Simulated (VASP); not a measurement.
**Run report: AlN, geometry relaxation (part 3 of 3)**

AlN (4 atoms in the cell); Kohn-Sham DFT of a periodic cell, PBE, VASP PAW PBE potentials, recommended, no spin polarisation (VASP 6.6.1); cutoff 200 eV, 12×12×6 k-mesh, Gaussian smearing of 0.02 eV. The structure derives from an entry of the Crystallography Open Database.

Geometry of the input (Å; fractional positions):
```
2.9274  -0.0000  0.0000
-1.4637  2.5352  0.0000
0.0000  -0.0000  4.6134
Al 0.3333  0.6667  0.9963
Al 0.6667  0.3333  0.4963
N  0.3333  0.6667  0.3837
N  0.6667  0.3333  0.8837
```

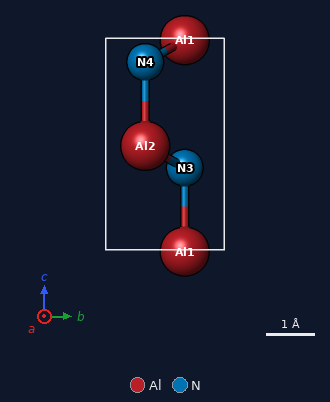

Fig. 1: The geometry at step 7, counting from 0 (ball-and-stick view of the cell of the calculation, along the a axis; atoms are numbered from 1 in the order of the input).

## Parts of OUTCAR, continued
```
------------------------ aborting loop because EDIFF is reached ----------------------------------------

  FORCE on cell =-STRESS in cart. coord.  units (eV):
  Direction    XX          YY          ZZ          XY          YZ          ZX
  --------------------------------------------------------------------------------------
  -------------------------------------------------------------------------------------
  Total       -0.0155408     -0.0155408     -0.0060346     -0.0000000      0.0000000      0.0000000
  in kB       -0.7683552     -0.7683552     -0.2983579     -0.0000000      0.0000000      0.0000000
  external PRESSURE =      -0.6116894 kB  Pullay stress =       0.0000000 kB

 VOLUME and BASIS-vectors are now :
 -----------------------------------------------------------------------------
  energy-cutoff  :      200.00
  volume of cell :       32.41
      direct lattice vectors                 reciprocal lattice vectors
     2.894159847 -0.000000000 -0.000000000     0.345523417  0.199488038  0.000000000
    -1.447079924  2.506415949  0.000000000     0.000000000  0.398976076  0.000000000
     0.000000000 -0.000000000  4.467312372     0.000000000 -0.000000000  0.223848237

 POSITION                                       TOTAL-FORCE (eV/Angst)
 -----------------------------------------------------------------------------------
     -0.00000      1.67094      4.43537        -0.000000      0.000000     -0.000562
      1.44708      0.83547      2.20171        -0.000000      0.000000     -0.000562
     -0.00000      1.67094      1.72952         0.000000     -0.000000      0.000562
      1.44708      0.83547      3.96318        -0.000000      0.000000      0.000562
 -----------------------------------------------------------------------------------
    total drift:                               -0.000006      0.000006     -0.002274

  FREE ENERGIE OF THE ION-ELECTRON SYSTEM (eV)
  ---------------------------------------------------
  free  energy   TOTEN  =       -28.6234752828 eV

  energy  without entropy=      -28.6234752828  energy(sigma->0) =      -28.62347528

--------------------------------------- Ionic step       13  -------------------------------------------

 number of electron      16.0000015 magnetization

------------------------ aborting loop because EDIFF is reached ----------------------------------------

  FORCE on cell =-STRESS in cart. coord.  units (eV):
  Direction    XX          YY          ZZ          XY          YZ          ZX
  --------------------------------------------------------------------------------------
  -------------------------------------------------------------------------------------
  Total        0.0408874      0.0408874      0.0070456      0.0000000      0.0000000     -0.0000000
  in kB        2.0222202      2.0222202      0.3484637      0.0000000      0.0000000     -0.0000000
  external PRESSURE =       1.4643014 kB  Pullay stress =       0.0000000 kB

 VOLUME and BASIS-vectors are now :
 -----------------------------------------------------------------------------
  energy-cutoff  :      200.00
  volume of cell :       32.39
      direct lattice vectors                 reciprocal lattice vectors
     2.893519049 -0.000000000 -0.000000000     0.345599937  0.199532217  0.000000000
    -1.446759524  2.505861001  0.000000000     0.000000000  0.399064433  0.000000000
    -0.000000000 -0.000000000  4.467738851     0.000000000 -0.000000000  0.223826869

 POSITION                                       TOTAL-FORCE (eV/Angst)
 -----------------------------------------------------------------------------------
     -0.00000      1.67057      4.43593        -0.000000     -0.000000      0.003132
      1.44676      0.83529      2.20206        -0.000000     -0.000000      0.003132
     -0.00000      1.67057      1.72955         0.000000      0.000000     -0.003132
      1.44676      0.83529      3.96342        -0.000000      0.000000     -0.003132
 -----------------------------------------------------------------------------------
    total drift:                               -0.000006      0.000006     -0.002453

  FREE ENERGIE OF THE ION-ELECTRON SYSTEM (eV)
  ---------------------------------------------------
  free  energy   TOTEN  =       -28.6234710790 eV

  energy  without entropy=      -28.6234710790  energy(sigma->0) =      -28.62347108

--------------------------------------- Ionic step       14  -------------------------------------------

 number of electron      16.0000015 magnetization

 Free energy of the ion-electron system (eV)
  ---------------------------------------------------
  ext. energy  EPLUGINS =         0.00000000
  ---------------------------------------------------
  free energy    TOTEN  =       -28.62347631 eV

  energy without entropy =      -28.62347631  energy(sigma->0) =      -28.62347631

 E-fermi :   9.8751     XC(G=0): -12.1000

 val. band max:        9.7284602703   @ k =   0.0000   0.0000   0.0000
 cond. band min:      14.3467707458   @ k =   0.3333   0.3333   0.0000
 fundamental gap:      4.6183104754
 Fermi energy:         9.8751404331

 k-point     1 :       0.0000    0.0000    0.0000
  band No.  band energies     occupation
      1      -8.3878      2.00000
      2      -5.3162      2.00000
      3       1.8995      2.00000
      4       7.7789      2.00000
      5       7.7789      2.00000
      6       8.6969      2.00000
      7       8.6969      2.00000
      8       9.7285      2.00000
      9      15.0867      0.00000
     10      17.5196      0.00000
     11      21.6476      0.00000
     12      21.6476      0.00000

 k-point     2 :       0.0833   -0.0000    0.0000
  band No.  band energies     occupation
      1      -8.2801      2.00000
      2      -5.2553      2.00000
      3       1.9954      2.00000
      4       7.4516      2.00000
      5       7.6910      2.00000
      6       8.2976      2.00000
      7       8.7598      2.00000
      8       9.4062      2.00000
      9      15.5331      0.00000
     10      17.9433      0.00000
     11      20.8288      0.00000
     12      21.9093      0.00000

 k-point     3 :       0.1667   -0.0000    0.0000
  band No.  band energies     occupation
      1      -7.9597      2.00000
      2      -5.1043      2.00000
      3       2.3128      2.00000
      4       6.1748      2.00000
      5       7.2907      2.00000
      6       7.3239      2.00000
      7       8.6199      2.00000
      8       9.1538      2.00000
      9      16.3933      0.00000
     10      18.5274      0.00000
     11      19.5916      0.00000
     12      20.7539      0.00000

 k-point     4 :       0.2500   -0.0000    0.0000
  band No.  band energies     occupation
      1      -7.4482      2.00000
      2      -4.9040      2.00000
      3       2.8801      2.00000
      4       4.9361      2.00000
      5       6.1907      2.00000
      6       6.9070      2.00000
      7       8.5670      2.00000
      8       8.8328      2.00000
      9      16.7742      0.00000
     10      17.8898      0.00000
     11      18.9581      0.00000
     12      21.3682      0.00000

 k-point     5 :       0.3333   -0.0000    0.0000
  band No.  band energies     occupation
      1      -6.8133      2.00000
      2      -4.7565      2.00000
      3       3.4494      2.00000
      4       3.8364      2.00000
      5       5.3081      2.00000
      6       6.5789      2.00000
      7       8.1288      2.00000
      8       8.4440      2.00000
      9      16.2080      0.00000
     10      16.8104      0.00000
     11      19.1422      0.00000
     12      21.6728      0.00000

 [... the levels of 18 k-points are left out ...]

 k-point    24 :       0.3333   -0.0000    0.1667
  band No.  band energies     occupation
      1      -6.6970      2.00000
      2      -4.9204      2.00000
      3       3.0762      2.00000
      4       4.4008      2.00000
      5       5.2068      2.00000
      6       6.6604      2.00000
      7       8.3036      2.00000
      8       8.3211      2.00000
      9      15.8938      0.00000
     10      16.7227      0.00000
     11      19.7835      0.00000
     12      21.3452      0.00000

 [... further k-points ...]

------------------------ aborting loop because EDIFF is reached ----------------------------------------

  FORCE on cell =-STRESS in cart. coord.  units (eV):
  Direction    XX          YY          ZZ          XY          YZ          ZX
  --------------------------------------------------------------------------------------
  -------------------------------------------------------------------------------------
  Total        0.0027759      0.0027759     -0.0020270      0.0000000      0.0000000     -0.0000000
  in kB        0.1372607      0.1372607     -0.1002273      0.0000000      0.0000000     -0.0000000
  external PRESSURE =       0.0580981 kB  Pullay stress =       0.0000000 kB

 VOLUME and BASIS-vectors are now :
 -----------------------------------------------------------------------------
  energy-cutoff  :      200.00
  volume of cell :       32.40
      direct lattice vectors                 reciprocal lattice vectors
     2.893957718 -0.000000000 -0.000000000     0.345547550  0.199501971  0.000000000
    -1.446978859  2.506240900  0.000000000     0.000000000  0.399003943  0.000000000
     0.000000000 -0.000000000  4.467446898     0.000000000 -0.000000000  0.223841497

 POSITION                                       TOTAL-FORCE (eV/Angst)
 -----------------------------------------------------------------------------------
     -0.00000      1.67083      4.43555         0.000000      0.000000      0.000632
      1.44698      0.83541      2.20182         0.000000     -0.000000      0.000632
     -0.00000      1.67083      1.72953        -0.000000      0.000000     -0.000632
      1.44698      0.83541      3.96325         0.000000     -0.000000     -0.000632
 -----------------------------------------------------------------------------------
    total drift:                               -0.000006      0.000006     -0.002312

  FREE ENERGIE OF THE ION-ELECTRON SYSTEM (eV)
  ---------------------------------------------------
  free  energy   TOTEN  =       -28.6234763067 eV

  energy  without entropy=      -28.6234763067  energy(sigma->0) =      -28.62347631

 reached required accuracy - stopping structural energy minimisation
```

## CONTCAR
```
AlN
   1.00000000000000
     2.8939577180690073   -0.0000000000006816   -0.0000000000000000
    -1.4469788589856640    2.5062408997852175    0.0000000000000000
     0.0000000000000000   -0.0000000000000000    4.4674468977807766
  Al              N
     2     2
Direct
     0.3333333300000021    0.6666666699999979    0.9928595099284176
     0.6666666699999979    0.3333333300000021    0.4928595099284177
     0.3333333300000021    0.6666666699999979    0.3871404900715849
     0.6666666699999979    0.3333333300000021    0.8871404900715849

  0.00000000E+00  0.00000000E+00  0.00000000E+00
  0.00000000E+00  0.00000000E+00  0.00000000E+00
  0.00000000E+00  0.00000000E+00  0.00000000E+00
  0.00000000E+00  0.00000000E+00  0.00000000E+00
```

## Trajectory as extended XYZ (Å, eV, eV/Å), 14 frames, from step=0 to step=13
```
4
Lattice="2.9274 0.0000 0.0000 -1.4637 2.5352 0.0000 0.0000 0.0000 4.6134" Properties=species:S:1:pos:R:3:forces:R:3 step=0 energy=-28.46005
Al    0.0000    1.6901    4.5964    0.0000   0.0000  -0.0144
Al    1.4637    0.8451    2.2897    0.0000   0.0000  -0.0144
N     0.0000    1.6901    1.7702    0.0000   0.0000   0.0144
N     1.4637    0.8451    4.0769    0.0000   0.0000   0.0144
4
Lattice="2.7351 -0.0000 0.0000 -1.3676 2.3687 -0.0000 0.0000 -0.0000 4.2659" Properties=species:S:1:pos:R:3:forces:R:3 step=1 energy=-27.10165
Al    0.0000    1.5791    4.2495    0.0000   0.0000  -0.7643
Al    1.3676    0.7896    2.1165    0.0000   0.0000  -0.7643
N     0.0000    1.5791    1.6374    0.0000   0.0000   0.7643
N     1.3676    0.7896    3.7704    0.0000   0.0000   0.7643
4
Lattice="2.8813 -0.0000 0.0000 -1.4407 2.4953 -0.0000 0.0000 -0.0000 4.5303" Properties=species:S:1:pos:R:3:forces:R:3 step=2 energy=-28.61441
Al    0.0000    1.6635    4.5134    0.0000   0.0000  -0.1310
Al    1.4407    0.8318    2.2483    0.0000   0.0000  -0.1310
N     0.0000    1.6635    1.7384    0.0000   0.0000   0.1310
N     1.4407    0.8318    4.0035    0.0000   0.0000   0.1310
4
Lattice="2.8784 -0.0000 0.0000 -1.4392 2.4928 -0.0000 0.0000 -0.0000 4.5249" Properties=species:S:1:pos:R:3:forces:R:3 step=3 energy=-28.61513
Al    0.0000    1.6618    4.5081    0.0000   0.0000  -0.1394
Al    1.4392    0.8309    2.2456    0.0000   0.0000  -0.1394
N     0.0000    1.6618    1.7363    0.0000   0.0000   0.1394
N     1.4392    0.8309    3.9988    0.0000   0.0000   0.1394
4
Lattice="2.8774 -0.0000 0.0000 -1.4387 2.4919 -0.0000 0.0000 -0.0000 4.5232" Properties=species:S:1:pos:R:3:forces:R:3 step=4 energy=-28.61511
Al    0.0000    1.6613    4.5063    0.0000   0.0000  -0.1423
Al    1.4387    0.8306    2.2447    0.0000   0.0000  -0.1423
N     0.0000    1.6613    1.7357    0.0000   0.0000   0.1423
N     1.4387    0.8306    3.9972    0.0000   0.0000   0.1423
4
Lattice="2.8843 -0.0000 -0.0000 -1.4421 2.4979 0.0000 0.0000 -0.0000 4.4994" Properties=species:S:1:pos:R:3:forces:R:3 step=5 energy=-28.62054
Al    0.0000    1.6652    4.4768    0.0000   0.0000  -0.1069
Al    1.4421    0.8326    2.2271    0.0000   0.0000  -0.1069
N     0.0000    1.6652    1.7323    0.0000   0.0000   0.1069
N     1.4421    0.8326    3.9820    0.0000   0.0000   0.1069
4
Lattice="2.8946 -0.0000 -0.0000 -1.4473 2.5068 0.0000 0.0000 -0.0000 4.4636" Properties=species:S:1:pos:R:3:forces:R:3 step=6 energy=-28.62323
Al    0.0000    1.6712    4.4324    0.0000   0.0000  -0.0710
Al    1.4473    0.8356    2.2006    0.0000   0.0000  -0.0710
N     0.0000    1.6712    1.7273    0.0000   0.0000   0.0710
N     1.4473    0.8356    3.9591    0.0000   0.0000   0.0710
4
Lattice="2.8939 -0.0000 -0.0000 -1.4469 2.5062 0.0000 0.0000 -0.0000 4.4731" Properties=species:S:1:pos:R:3:forces:R:3 step=7 energy=-28.62009
Al    0.0000    1.6708    4.4361    0.0000   0.0000   0.2715
Al    1.4469    0.8354    2.1996    0.0000   0.0000   0.2715
N     0.0000    1.6708    1.7367    0.0000   0.0000  -0.2715
N     1.4469    0.8354    3.9733    0.0000   0.0000  -0.2715
4
Lattice="2.8944 -0.0000 -0.0000 -1.4472 2.5067 0.0000 0.0000 -0.0000 4.4655" Properties=species:S:1:pos:R:3:forces:R:3 step=8 energy=-28.62347
Al    0.0000    1.6711    4.4332    0.0000   0.0000   0.0024
Al    1.4472    0.8356    2.2004    0.0000   0.0000   0.0024
N     0.0000    1.6711    1.7293    0.0000   0.0000  -0.0024
N     1.4472    0.8356    3.9620    0.0000   0.0000  -0.0024
4
Lattice="2.8944 -0.0000 -0.0000 -1.4472 2.5067 0.0000 0.0000 -0.0000 4.4655" Properties=species:S:1:pos:R:3:forces:R:3 step=9 energy=-28.62347
Al    0.0000    1.6711    4.4332    0.0000   0.0000   0.0011
Al    1.4472    0.8356    2.2004    0.0000   0.0000   0.0011
N     0.0000    1.6711    1.7292    0.0000   0.0000  -0.0011
N     1.4472    0.8356    3.9620    0.0000   0.0000  -0.0011
4
Lattice="2.8943 -0.0000 -0.0000 -1.4471 2.5065 0.0000 0.0000 -0.0000 4.4665" Properties=species:S:1:pos:R:3:forces:R:3 step=10 energy=-28.62347
Al    0.0000    1.6710    4.4344    0.0000   0.0000   0.0002
Al    1.4471    0.8355    2.2011    0.0000   0.0000   0.0002
N     0.0000    1.6710    1.7294    0.0000   0.0000  -0.0002
N     1.4471    0.8355    3.9626    0.0000   0.0000  -0.0002
4
Lattice="2.8942 -0.0000 -0.0000 -1.4471 2.5064 0.0000 0.0000 -0.0000 4.4673" Properties=species:S:1:pos:R:3:forces:R:3 step=11 energy=-28.62348
Al    0.0000    1.6709    4.4354    0.0000   0.0000  -0.0006
Al    1.4471    0.8355    2.2017    0.0000   0.0000  -0.0006
N     0.0000    1.6709    1.7295    0.0000   0.0000   0.0006
N     1.4471    0.8355    3.9632    0.0000   0.0000   0.0006
4
Lattice="2.8935 -0.0000 -0.0000 -1.4468 2.5059 0.0000 -0.0000 -0.0000 4.4677" Properties=species:S:1:pos:R:3:forces:R:3 step=12 energy=-28.62347
Al    0.0000    1.6706    4.4359    0.0000   0.0000   0.0031
Al    1.4468    0.8353    2.2021    0.0000   0.0000   0.0031
N     0.0000    1.6706    1.7295    0.0000   0.0000  -0.0031
N     1.4468    0.8353    3.9634    0.0000   0.0000  -0.0031
4
Lattice="2.8940 -0.0000 -0.0000 -1.4470 2.5062 0.0000 0.0000 -0.0000 4.4674" Properties=species:S:1:pos:R:3:forces:R:3 step=13 energy=-28.62348
Al    0.0000    1.6708    4.4355    0.0000   0.0000   0.0006
Al    1.4470    0.8354    2.2018    0.0000   0.0000   0.0006
N     0.0000    1.6708    1.7295    0.0000   0.0000  -0.0006
N     1.4470    0.8354    3.9633    0.0000   0.0000  -0.0006
```

## Summary

- outcome: converged
- space group (tolerance 0.01 Å): P6₃mc (186)
- electrons treated: 16
- free energy: −28.6235 eV
- Fermi energy: 9.875 eV
- gap on the k-point mesh: 4.62 eV
- pressure: 0.01 GPa
- final volume: 32.40 Å³
- largest force (length of the vector) at the end: 0.001 eV/Å
- final cell: a = 2.894 Å, b = 2.894 Å, c = 4.467 Å, α = 90.00°, β = 90.00°, γ = 120.00°
- hardware: 1 thread of Intel Xeon (Granite Rapids), 64 GiB of memory available, shared host
- wall time: 32 s
- peak memory: 0.11 GiB

The volume changed by more than 5 % on the plane waves of the start, so the result carries a basis error; a second relaxation from the end is advised.

Checking the settings:

There is a fault in the input of the VASP run above. ENCUT = 200 eV lies below the default cutoff (ENMAX) of the N potential. An incomplete basis shows most in the stress, where it acts as a false pressure (Pulay stress), and so also in a relaxed cell. The usual choice for stresses is about 1.3 times the largest ENMAX.

The run was repeated with this line in the INCAR, and nothing else changed:

```
ENCUT = 520
```

|  | first run | second run |
| --- | --- | --- |
| relaxed volume per atom (Å³) | 8.10 | 10.59 |
| relaxed length of the first cell vector (Å) | 2.894 | 3.126 |
| relaxed length of the third cell vector (Å) | 4.467 | 5.007 |
| gap on the k mesh (eV) | 4.62 | 4.08 |

With the change the relaxed volume per atom grows by 2.49 Å³ (31 %) and the gap falls by 0.54 eV. As far as this setting goes, the second run's values are the better ones. But the second run ends far from its input cell, whose plane waves it kept, so it should be relaxed again from there. The other settings and the input cell are as before, and weren't tested.

Both runs used VASP 6.6.1, the later one in a build with local bug fixes that don't change this comparison. The second took 187 s on one core of an Intel Xeon Platinum 8375C, on a shared host.

Launch command:

```sh
cat potpaw_PBE.64/Al/POTCAR potpaw_PBE.64/N/POTCAR > POTCAR
mpirun -np 1 vasp_std > vasp.out
```
